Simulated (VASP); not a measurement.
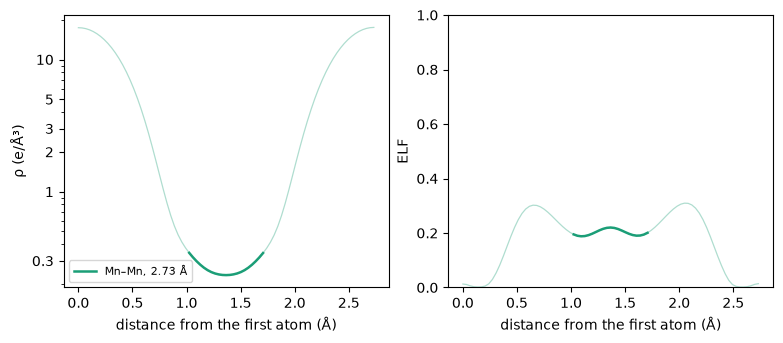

*Mn (slab). Valence pseudo-density and electron localisation function along straight lines between neighbouring atoms. Thin, pale parts lie inside the atomic spheres.*

Not relaxed (largest force component 0.6 eV/Å); spin-polarised.

The calculation used VASP, VASP Kohn-Sham DFT of a periodic cell, PBE, VASP PAW PBE potentials, recommended.

The density is the valence pseudo-density of a PAW calculation; it isn't the true density close to the nuclei.

Question: What can be read from the curves?

Answer: Mn–Mn (2.73 Å): ρ is about 0.23 e/Å³ halfway; the ELF is about 0.20 at the midpoint (no shared electron pair shows on this line).

Time and hardware: the PBE single point behind this (6 atoms in its input) took 14 min of wall time on one MPI rank of Intel Xeon Platinum 8488C (Sapphire Rapids). The host was shared with other jobs, which can slow a run.

Follow-up:

There is a warning in the output of the VASP run above:

```
Your highest band is occupied at some k-points! Unless you are
performing a calculation for an insulator or semiconductor, without
unoccupied bands, you have included TOO FEW BANDS!! Please increase
the parameter NBANDS in file INCAR to ensure that the highest band
is unoccupied at all k-points. It is always recommended to include
a few unoccupied bands to accelerate the convergence of
molecular-dynamics runs (even for insulators or semiconductors),
since the presence of unoccupied bands improves wavefunction
prediction and helps to suppress 'band-crossings'.
```

With 52 bands the highest one wasn't always empty. A run without an empty band can't tell whether further states should be occupied, and if they should, its results are off.

So the calculation was run again with this line in the INCAR, and nothing else changed:

```
NBANDS = 73
```

The warning no longer appears.

|  | first run | second run |
| --- | --- | --- |
| largest force on an atom (eV/Å) | 0.555 | 0.552 |

Here the values hardly move, which could only be known by checking.

Both runs used VASP 6.6.1, the later one in a build with local bug fixes. The second took 13 min on one core of an Intel Xeon 6975P-C, on a shared host.

The run was launched with:

```sh
cat potpaw_PBE.64/Mn_pv/POTCAR > POTCAR
mpirun -np 1 vasp_std > vasp.out
```
